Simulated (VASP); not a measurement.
## Geometry relaxation, with input and output: BaTiO$_{3}$ (part 5 of 6)

Continued. System: BaTiO$_{3}$ (slab, 10 atoms in the cell). Method: Kohn-Sham DFT of a periodic cell, PBE, VASP PAW PBE potentials, recommended, no spin polarisation (VASP 6.6.1); cutoff 230 eV, 7×7×1 k-mesh, Gaussian smearing of 0.03 eV. 

Geometry of the input (Å; fractional positions):
```
3.7078  0.0000  0.0000
0.0000  3.7078  0.0000
0.0000  0.0000  19.5617
Ba 0.0000  0.0000  0.3578
Ba 0.0000  0.0000  0.5474
O  0.5000  0.5000  0.3578
O  0.0000  0.5000  0.4526
O  0.5000  0.0000  0.4526
O  0.5000  0.5000  0.5474
O  0.0000  0.5000  0.6422
O  0.5000  0.0000  0.6422
Ti 0.5000  0.5000  0.4526
Ti 0.5000  0.5000  0.6422
```

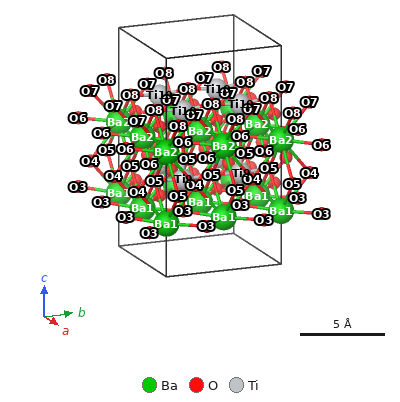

*The geometry at step 9, counting from 0 (ball-and-stick view of the 2 × 2 repeat of the cell, with the vacuum cut short, seen slightly off an axis; bonded neighbours outside the cell are drawn too; atoms are numbered from 1 in the order of the input).*

### Parts of OUTCAR, continued
```
     47       3.1432      0.00000
     48       3.2606      0.00000

 [... the levels of 4 k-points are left out ...]

 k-point    10 :       0.4286    0.4286    0.0000
  band No.  band energies     occupation
      1     -57.4706      2.00000
      2     -56.1493      2.00000
      3     -33.9652      2.00000
      4     -33.9649      2.00000
      5     -33.7791      2.00000
      6     -32.5794      2.00000
      7     -32.5608      2.00000
      8     -32.5606      2.00000
      9     -27.0124      2.00000
     10     -24.9634      2.00000
     11     -18.5219      2.00000
     12     -18.2081      2.00000
     13     -18.1921      2.00000
     14     -17.6658      2.00000
     15     -16.5068      2.00000
     16     -16.4693      2.00000
     17     -13.1946      2.00000
     18     -13.0668      2.00000
     19     -12.5332      2.00000
     20     -11.3996      2.00000
     21     -11.2698      2.00000
     22     -10.5644      2.00000
     23      -6.1357      2.00000
     24      -6.1198      2.00000
     25      -5.7960      2.00000
     26      -4.6092      2.00000
     27      -4.5246      2.00000
     28      -4.4102      2.00000
     29      -4.4076      2.00000
     30      -4.1065      2.00000
     31      -3.8540      2.00000
     32      -3.2008      2.00000
     33      -2.5811      2.00000
     34      -2.5338      2.00000
     35      -2.1047      2.00000
     36      -1.8612      2.00000
     37      -1.0922      2.00000
     38      -1.0584      2.00000
     39      -0.8364      2.00000
     40       0.7649      0.98412
     41       3.1185      0.00000
     42       3.1703      0.00000
     43       3.2781      0.00000
     44       3.5372      0.00000
     45       3.7311      0.00000
     46       4.0094      0.00000
     47       4.4708      0.00000
     48       4.5172      0.00000

------------------------ aborting loop because EDIFF is reached ----------------------------------------

 vacuum level on the upper side and lower side of the slab       (xc-potential included)         1.053        -2.762

  FORCE on cell =-STRESS in cart. coord.  units (eV):
  Direction    XX          YY          ZZ          XY          YZ          ZX
  --------------------------------------------------------------------------------------
  -------------------------------------------------------------------------------------
  Total      -55.1751959    -55.1751959    -79.6416697      0.0000000      0.0000000      0.0000000
  in kB     -328.7097577   -328.7097577   -474.4703395      0.0000000      0.0000000      0.0000000
  external PRESSURE =    -377.2966183 kB  Pullay stress =       0.0000000 kB

 VOLUME and BASIS-vectors are now :
 -----------------------------------------------------------------------------
  energy-cutoff  :      230.00
  volume of cell :      268.93
      direct lattice vectors                 reciprocal lattice vectors
     3.707810000  0.000000000  0.000000000     0.269700983  0.000000000  0.000000000
     0.000000000  3.707810000  0.000000000     0.000000000  0.269700983  0.000000000
     0.000000000  0.000000000 19.561715000     0.000000000  0.000000000  0.051120262

 POSITION                                       TOTAL-FORCE (eV/Angst)
 -----------------------------------------------------------------------------------
      3.70781      0.00000      6.48508        -0.000000     -0.000000     -0.001428
      0.00000      0.00000     10.90137         0.000000     -0.000000      0.001204
      1.85390      1.85390      6.59154        -0.000000     -0.000000     -0.005129
      0.00000      1.85390      8.65471        -0.000000     -0.000000      0.001171
      1.85390      0.00000      8.65471        -0.000000      0.000000      0.001171
      1.85390      1.85390     10.89418        -0.000000     -0.000000      0.007427
      0.00000      1.85390     13.05054        -0.000000      0.000000      0.000109
      1.85390      0.00000     13.05054        -0.000000     -0.000000      0.000109
      1.85390      1.85390      8.54346        -0.000000     -0.000000      0.004873
      1.85390      1.85390     12.83635        -0.000000     -0.000000     -0.009507
 -----------------------------------------------------------------------------------
    total drift:                                0.000000      0.000000      0.014338

  FREE ENERGIE OF THE ION-ELECTRON SYSTEM (eV)
  ---------------------------------------------------
  free  energy   TOTEN  =       -78.7518260954 eV

  energy  without entropy=      -78.7493258946  energy(sigma->0) =      -78.75057600

 reached required accuracy - stopping structural energy minimisation

 vacuum level on the upper side and lower side of the slab         5.611         1.633
```

### CONTCAR
```
BaTiO3
   1.00000000000000
     3.7078099999999998    0.0000000000000000    0.0000000000000000
     0.0000000000000000    3.7078099999999998    0.0000000000000000
     0.0000000000000000    0.0000000000000000   19.5617149999999995
  Ba              O               Ti
     2     6     2
Direct
     1.0000000000000000    0.0000000000000000    0.3315190584722884
     0.0000000000000000    0.0000000000000000    0.5572808903074110
     0.5000000000000000    0.5000000000000000    0.3369611647214913
     0.0000000000000000    0.5000000000000000    0.4424309313885864
     0.5000000000000000    0.0000000000000000    0.4424309313885864
     0.5000000000000000    0.5000000000000000    0.5569131101663025
     0.0000000000000000    0.5000000000000000    0.6671472359999108
     0.5000000000000000    0.0000000000000000    0.6671472359999108
     0.5000000000000000    0.5000000000000000    0.4367437932452558
     0.5000000000000000    0.5000000000000000    0.6561977583102577

  0.00000000E+00  0.00000000E+00  0.00000000E+00
  0.00000000E+00  0.00000000E+00  0.00000000E+00
  0.00000000E+00  0.00000000E+00  0.00000000E+00
  0.00000000E+00  0.00000000E+00  0.00000000E+00
  0.00000000E+00  0.00000000E+00  0.00000000E+00
  0.00000000E+00  0.00000000E+00  0.00000000E+00
  0.00000000E+00  0.00000000E+00  0.00000000E+00
  0.00000000E+00  0.00000000E+00  0.00000000E+00
  0.00000000E+00  0.00000000E+00  0.00000000E+00
  0.00000000E+00  0.00000000E+00  0.00000000E+00
```

### Trajectory as extended XYZ (Å, eV, eV/Å), 31 frames, from step=0 to step=30
```
10
Lattice="3.7078 0.0000 0.0000 0.0000 3.7078 0.0000 0.0000 0.0000 19.5617" Properties=species:S:1:pos:R:3:forces:R:3 step=0 energy=-76.86606
Ba    0.0000    0.0000    7.0000    0.0000   0.0000  -2.2367
Ba    0.0000    0.0000   10.7078    0.0000   0.0000   1.2167
O     1.8539    1.8539    7.0000    0.0000   0.0000  -2.8054
O     0.0000    1.8539    8.8539    0.0000   0.0000  -0.2522
O     1.8539    0.0000    8.8539    0.0000   0.0000  -0.2522
O     1.8539    1.8539   10.7078    0.0000   0.0000   1.5350
O     0.0000    1.8539   12.5617    0.0000   0.0000   1.6326
O     1.8539    0.0000   12.5617    0.0000   0.0000   1.6326
Ti    1.8539    1.8539    8.8539    0.0000   0.0000  -1.5868
Ti    1.8539    1.8539   12.5617    0.0000   0.0000   1.1164
10
Lattice="3.7078 0.0000 0.0000 0.0000 3.7078 0.0000 0.0000 0.0000 19.5617" Properties=species:S:1:pos:R:3:forces:R:3 step=1 energy=-77.72502
Ba    3.7078    0.0000    6.8921    0.0000   0.0000  -1.4454
Ba    0.0000    0.0000   10.7665    0.0000   0.0000   0.9734
O     1.8539    1.8539    6.8647    0.0000   0.0000  -1.0648
O     3.7078    1.8539    8.8417    0.0000   0.0000  -0.6862
O     1.8539    0.0000    8.8417    0.0000   0.0000  -0.6862
O     1.8539    1.8539   10.7819    0.0000   0.0000  -1.8022
O     0.0000    1.8539   12.6405    0.0000   0.0000   1.4871
O     1.8539    0.0000   12.6405    0.0000   0.0000   1.4871
Ti    1.8539    1.8539    8.7774    0.0000   0.0000   0.2984
Ti    1.8539    1.8539   12.6156    0.0000   0.0000   1.4391
10
Lattice="3.7078 0.0000 0.0000 0.0000 3.7078 0.0000 0.0000 0.0000 19.5617" Properties=species:S:1:pos:R:3:forces:R:3 step=2 energy=-77.98898
Ba    0.0000    0.0000    6.8129    0.0000   0.0000  -1.0356
Ba    0.0000    0.0000   10.8096    0.0000   0.0000   0.7660
O     1.8539    1.8539    6.7654    0.0000   0.0000  -0.0344
O     0.0000    1.8539    8.8328    0.0000   0.0000  -0.9091
O     1.8539    0.0000    8.8328    0.0000   0.0000  -0.9091
O     1.8539    1.8539   10.8362    0.0000   0.0000  -3.0145
O     0.0000    1.8539   12.6983    0.0000   0.0000   1.3823
O     1.8539    0.0000   12.6983    0.0000   0.0000   1.3823
Ti    1.8539    1.8539    8.7212    0.0000   0.0000   0.6766
Ti    1.8539    1.8539   12.6551    0.0000   0.0000   1.6954
10
Lattice="3.7078 0.0000 0.0000 0.0000 3.7078 0.0000 0.0000 0.0000 19.5617" Properties=species:S:1:pos:R:3:forces:R:3 step=3 energy=-78.05920
Ba    3.7078    0.0000    6.6546    0.0000   0.0000  -0.6173
Ba    0.0000    0.0000   10.8957    0.0000   0.0000   0.0390
O     1.8539    1.8539    6.5668    0.0000   0.0000   1.6230
O     3.7078    1.8539    8.8150    0.0000   0.0000  -1.0541
O     1.8539    0.0000    8.8150    0.0000   0.0000  -1.0541
O     1.8539    1.8539   10.9448    0.0000   0.0000  -3.7073
O     0.0000    1.8539   12.8138    0.0000   0.0000   1.2883
O     1.8539    0.0000   12.8138    0.0000   0.0000   1.2883
Ti    1.8539    1.8539    8.6089    0.0000   0.0000   0.1152
Ti    1.8539    1.8539   12.7341    0.0000   0.0000   2.0789
10
Lattice="3.7078 0.0000 0.0000 0.0000 3.7078 0.0000 0.0000 0.0000 19.5617" Properties=species:S:1:pos:R:3:forces:R:3 step=4 energy=-78.43328
Ba    0.0000    0.0000    6.5515    0.0000   0.0000  -0.1831
Ba    3.7078    0.0000   10.9418    0.0000   0.0000  -0.5004
O     1.8539    1.8539    6.5177    0.0000   0.0000   1.3224
O     0.0000    1.8539    8.7704    0.0000   0.0000  -1.1027
O     1.8539    0.0000    8.7704    0.0000   0.0000  -1.1027
O     1.8539    1.8539   10.8774    0.0000   0.0000   0.3798
O     3.7078    1.8539   12.9171    0.0000   0.0000   0.8959
O     1.8539    0.0000   12.9171    0.0000   0.0000   0.8959
Ti    1.8539    1.8539    8.5542    0.0000   0.0000   0.6617
Ti    1.8539    1.8539   12.8448    0.0000   0.0000  -1.2669
10
Lattice="3.7078 0.0000 0.0000 0.0000 3.7078 0.0000 0.0000 0.0000 19.5617" Properties=species:S:1:pos:R:3:forces:R:3 step=5 energy=-78.43341
Ba    3.7078    0.0000    6.5493    0.0000   0.0000  -0.1712
Ba    0.0000    0.0000   10.9429    0.0000   0.0000  -0.5143
O     1.8539    1.8539    6.5166    0.0000   0.0000   1.3131
O     3.7078    1.8539    8.7694    0.0000   0.0000  -1.1042
O     1.8539    0.0000    8.7694    0.0000   0.0000  -1.1042
O     1.8539    1.8539   10.8759    0.0000   0.0000   0.4442
O     0.0000    1.8539   12.9194    0.0000   0.0000   0.8885
O     1.8539    0.0000   12.9194    0.0000   0.0000   0.8885
Ti    1.8539    1.8539    8.5530    0.0000   0.0000   0.6713
Ti    1.8539    1.8539   12.8472    0.0000   0.0000  -1.3119
10
Lattice="3.7078 0.0000 0.0000 0.0000 3.7078 0.0000 0.0000 0.0000 19.5617" Properties=species:S:1:pos:R:3:forces:R:3 step=6 energy=-78.65128
Ba    0.0000    3.7078    6.5207    0.0000   0.0000  -0.0169
Ba    0.0000    3.7078   10.9358    0.0000   0.0000  -0.3757
O     1.8539    1.8539    6.5499    0.0000   0.0000   0.8841
O     0.0000    1.8539    8.7225    0.0000   0.0000  -0.6102
O     1.8539    0.0000    8.7225    0.0000   0.0000  -0.6102
O     1.8539    1.8539   10.8759    0.0000   0.0000   0.1842
O     0.0000    1.8539   12.9721    0.0000   0.0000   0.4621
O     1.8539    3.7078   12.9721    0.0000   0.0000   0.4621
Ti    1.8539    1.8539    8.5635    0.0000   0.0000   0.2023
Ti    1.8539    1.8539   12.8277    0.0000   0.0000  -0.5816
10
Lattice="3.7078 0.0000 0.0000 0.0000 3.7078 0.0000 0.0000 0.0000 19.5617" Properties=species:S:1:pos:R:3:forces:R:3 step=7 energy=-78.73725
Ba    0.0000    0.0000    6.4894    0.0000   0.0000   0.1236
Ba    0.0000    0.0000   10.9280    0.0000   0.0000  -0.3021
O     1.8539    1.8539    6.5863    0.0000   0.0000   0.3247
O     0.0000    1.8539    8.6710    0.0000   0.0000  -0.0654
O     1.8539    0.0000    8.6710    0.0000   0.0000  -0.0654
O     1.8539    1.8539   10.8759    0.0000   0.0000  -0.1093
O     0.0000    1.8539   13.0298    0.0000   0.0000  -0.0165
O     1.8539    0.0000   13.0298    0.0000   0.0000  -0.0165
Ti    1.8539    1.8539    8.5750    0.0000   0.0000  -0.2704
Ti    1.8539    1.8539   12.8062    0.0000   0.0000   0.3972
10
Lattice="3.7078 0.0000 0.0000 0.0000 3.7078 0.0000 0.0000 0.0000 19.5617" Properties=species:S:1:pos:R:3:forces:R:3 step=8 energy=-78.73726
Ba    0.0000    3.7078    6.4882    0.0000   0.0000   0.1276
Ba    0.0000    3.7078   10.9277    0.0000   0.0000  -0.3011
O     1.8539    1.8539    6.5877    0.0000   0.0000   0.3005
O     0.0000    1.8539    8.6690    0.0000   0.0000  -0.0448
O     1.8539    0.0000    8.6690    0.0000   0.0000  -0.0448
O     1.8539    1.8539   10.8759    0.0000   0.0000  -0.1219
O     0.0000    1.8539   13.0320    0.0000   0.0000  -0.0343
O     1.8539    3.7078   13.0320    0.0000   0.0000  -0.0343
Ti    1.8539    1.8539    8.5754    0.0000   0.0000  -0.2857
Ti    1.8539    1.8539   12.8054    0.0000   0.0000   0.4387
10
Lattice="3.7078 0.0000 0.0000 0.0000 3.7078 0.0000 0.0000 0.0000 19.5617" Properties=species:S:1:pos:R:3:forces:R:3 step=9 energy=-78.74761
Ba    3.7078    0.0000    6.4903    0.0000   0.0000   0.1268
Ba    0.0000    0.0000   10.9146    0.0000   0.0000  -0.2176
O     1.8539    1.8539    6.6037    0.0000   0.0000  -0.0793
O     0.0000    1.8539    8.6621    0.0000   0.0000  -0.0112
O     1.8539    0.0000    8.6621    0.0000   0.0000  -0.0112
O     1.8539    1.8539   10.8709    0.0000   0.0000   0.2248
O     0.0000    1.8539   13.0364    0.0000   0.0000   0.0052
O     1.8539    0.0000   13.0364    0.0000   0.0000   0.0052
Ti    1.8539    1.8539    8.5648    0.0000   0.0000  -0.0114
Ti    1.8539    1.8539   12.8213    0.0000   0.0000  -0.0314
10
Lattice="3.7078 0.0000 0.0000 0.0000 3.7078 0.0000 0.0000 0.0000 19.5617" Properties=species:S:1:pos:R:3:forces:R:3 step=10 energy=-78.74762
Ba    0.0000    0.0000    6.4904    0.0000   0.0000   0.1271
Ba    0.0000    0.0000   10.9142    0.0000   0.0000  -0.2156
O     1.8539    1.8539    6.6042    0.0000   0.0000  -0.0911
O     0.0000    1.8539    8.6619    0.0000   0.0000  -0.0102
O     1.8539    0.0000    8.6619    0.0000   0.0000  -0.0102
O     1.8539    1.8539   10.8708    0.0000   0.0000   0.2344
O     0.0000    1.8539   13.0365    0.0000   0.0000   0.0062
O     1.8539    0.0000   13.0365    0.0000   0.0000   0.0062
Ti    1.8539    1.8539    8.5645    0.0000   0.0000  -0.0029
Ti    1.8539    1.8539   12.8218    0.0000   0.0000  -0.0438
10
Lattice="3.7078 0.0000 0.0000 0.0000 3.7078 0.0000 0.0000 0.0000 19.5617" Properties=species:S:1:pos:R:3:forces:R:3 step=11 energy=-78.75097
Ba    0.0000    0.0000    6.4962    0.0000   0.0000   0.0366
Ba    0.0000    0.0000   10.9020    0.0000   0.0000  -0.0591
O     1.8539    1.8539    6.6043    0.0000   0.0000  -0.0581
O     0.0000    1.8539    8.6597    0.0000   0.0000   0.0162
O     1.8539    0.0000    8.6597    0.0000   0.0000   0.0162
O     1.8539    1.8539   10.8792    0.0000   0.0000   0.0546
O     0.0000    1.8539   13.0378    0.0000   0.0000   0.0030
O     1.8539    0.0000   13.0378    0.0000   0.0000   0.0030
Ti    1.8539    1.8539    8.5617    0.0000   0.0000  -0.0283
Ti    1.8539    1.8539   12.8239    0.0000   0.0000   0.0159
10
Lattice="3.7078 0.0000 0.0000 0.0000 3.7078 0.0000 0.0000 0.0000 19.5617" Properties=species:S:1:pos:R:3:forces:R:3 step=12 energy=-78.75121
Ba    0.0000    0.0000    6.4985    0.0000   0.0000   0.0078
Ba    0.0000    0.0000   10.8972    0.0000   0.0000   0.0089
O     1.8539    1.8539    6.6044    0.0000   0.0000  -0.0477
O     0.0000    1.8539    8.6589    0.0000   0.0000   0.0252
O     1.8539    0.0000    8.6589    0.0000   0.0000   0.0252
O     1.8539    1.8539   10.8826    0.0000   0.0000  -0.0179
O     0.0000    1.8539   13.0383    0.0000   0.0000  -0.0021
O     1.8539    0.0000   13.0383    0.0000   0.0000  -0.0021
Ti    1.8539    1.8539    8.5606    0.0000   0.0000  -0.0388
Ti    1.8539    1.8539   12.8247    0.0000   0.0000   0.0414
10
Lattice="3.7078 0.0000 0.0000 0.0000 3.7078 0.0000 0.0000 0.0000 19.5617" Properties=species:S:1:pos:R:3:forces:R:3 step=13 energy=-78.75121
Ba    0.0000    0.0000    6.4983    0.0000   0.0000   0.0110
Ba    0.0000    0.0000   10.8976    0.0000   0.0000   0.0035
O     1.8539    1.8539    6.6044    0.0000   0.0000  -0.0488
O     0.0000    1.8539    8.6590    0.0000   0.0000   0.0241
O     1.8539    0.0000    8.6590    0.0000   0.0000   0.0241
O     1.8539    1.8539   10.8823    0.0000   0.0000  -0.0120
O     0.0000    1.8539   13.0383    0.0000   0.0000  -0.0021
O     1.8539    0.0000   13.0383    0.0000   0.0000  -0.0021
Ti    1.8539    1.8539    8.5607    0.0000   0.0000  -0.0374
Ti    1.8539    1.8539   12.8247    0.0000   0.0000   0.0398
10
Lattice="3.7078 0.0000 0.0000 0.0000 3.7078 0.0000 0.0000 0.0000 19.5617" Properties=species:S:1:pos:R:3:forces:R:3 step=14 energy=-78.75140
Ba    0.0000    3.7078    6.4991    0.0000   0.0000  -0.0005
Ba    0.0000    3.7078   10.8971    0.0000   0.0000   0.0139
O     1.8539    1.8539    6.6022    0.0000   0.0000  -0.0244
O     0.0000    1.8539    8.6599    0.0000   0.0000   0.0058
O     1.8539    3.7078    8.6599    0.0000   0.0000   0.0058
O     1.8539    1.8539   10.8822    0.0000   0.0000   0.0168
O     0.0000    1.8539   13.0383    0.0000   0.0000   0.0051
O     1.8539    3.7078   13.0383    0.0000   0.0000   0.0051
Ti    1.8539    1.8539    8.5589    0.0000   0.0000  -0.0195
Ti    1.8539    1.8539   12.8265    0.0000   0.0000  -0.0081
10
Lattice="3.7078 0.0000 0.0000 0.0000 3.7078 0.0000 0.0000 0.0000 19.5617" Properties=species:S:1:pos:R:3:forces:R:3 step=15 energy=-78.75141
Ba    0.0000    0.0000    6.4993    0.0000   0.0000  -0.0049
Ba    0.0000    0.0000   10.8969    0.0000   0.0000   0.0165
O     1.8539    1.8539    6.6015    0.0000   0.0000  -0.0163
O     0.0000    1.8539    8.6602    0.0000   0.0000  -0.0001
O     1.8539    0.0000    8.6602    0.0000   0.0000  -0.0001
O     1.8539    1.8539   10.8822    0.0000   0.0000   0.0262
O     0.0000    1.8539   13.0383    0.0000   0.0000   0.0080
O     1.8539    0.0000   13.0383    0.0000   0.0000   0.0080
Ti    1.8539    1.8539    8.5583    0.0000   0.0000  -0.0129
Ti    1.8539    1.8539   12.8272    0.0000   0.0000  -0.0244
10
Lattice="3.7078 0.0000 0.0000 0.0000 3.7078 0.0000 0.0000 0.0000 19.5617" Properties=species:S:1:pos:R:3:forces:R:3 step=16 energy=-78.75147
Ba    0.0000    3.7078    6.4994    0.0000   0.0000  -0.0150
Ba    0.0000    3.7078   10.8975    0.0000   0.0000   0.0142
O     1.8539    1.8539    6.6000    0.0000   0.0000   0.0057
O     0.0000    1.8539    8.6605    0.0000   0.0000  -0.0048
O     1.8539    3.7078    8.6605    0.0000   0.0000  -0.0048
O     1.8539    1.8539   10.8834    0.0000   0.0000   0.0021
O     0.0000    1.8539   13.0386    0.0000   0.0000   0.0068
O     1.8539    3.7078   13.0386    0.0000   0.0000   0.0068
Ti    1.8539    1.8539    8.5571    0.0000   0.0000  -0.0160
Ti    1.8539    1.8539   12.8267    0.0000   0.0000   0.0050
10
Lattice="3.7078 0.0000 0.0000 0.0000 3.7078 0.0000 0.0000 0.0000 19.5617" Properties=species:S:1:pos:R:3:forces:R:3 step=17 energy=-78.75148
Ba    0.0000    0.0000    6.4994    0.0000   0.0000  -0.0174
Ba    0.0000    0.0000   10.8977    0.0000   0.0000   0.0153
O     1.8539    1.8539    6.5996    0.0000   0.0000   0.0107
O     0.0000    1.8539    8.6606    0.0000   0.0000  -0.0065
O     1.8539    0.0000    8.6606    0.0000   0.0000  -0.0065
O     1.8539    1.8539   10.8837    0.0000   0.0000  -0.0044
O     0.0000    1.8539   13.0387    0.0000   0.0000   0.0058
O     1.8539    0.0000   13.0387    0.0000   0.0000   0.0058
Ti    1.8539    1.8539    8.5568    0.0000   0.0000  -0.0158
Ti    1.8539    1.8539   12.8265    0.0000   0.0000   0.0129
```

(Continued in part 6 of 6.)

Cost: the PBE relaxation behind this (10 atoms in its input) took 5.8 min of wall time on 4 MPI ranks of Intel Xeon Platinum 8375C (Ice Lake). Launch command: `mpirun -np 4 vasp_std > vasp.out`. The host was shared, so the time is rough.

A second look at the settings:

A setting needs another look in the VASP run above. ENCUT = 230 eV lies below the default cutoff (ENMAX) of the O potential. An incomplete basis shows most in the stress, where it acts as a false pressure (Pulay stress), and so also in a relaxed cell. The usual choice for stresses is about 1.3 times the largest ENMAX.

The run was repeated with this line in the INCAR, and nothing else changed:

```
ENCUT = 520
```

|  | first run | second run |
| --- | --- | --- |
| pressure (GPa) | -37.73 | 9.49 |

With the change the pressure rises by 47.22 GPa. As far as this setting goes, the second run's values are the better ones. The other settings and the input cell are as before, and weren't tested.

Both runs used VASP 6.6.1, the later one in a build with local bug fixes that don't change this comparison. The second took 28 min on one core of an Intel Xeon 6975P-C, on a shared host.
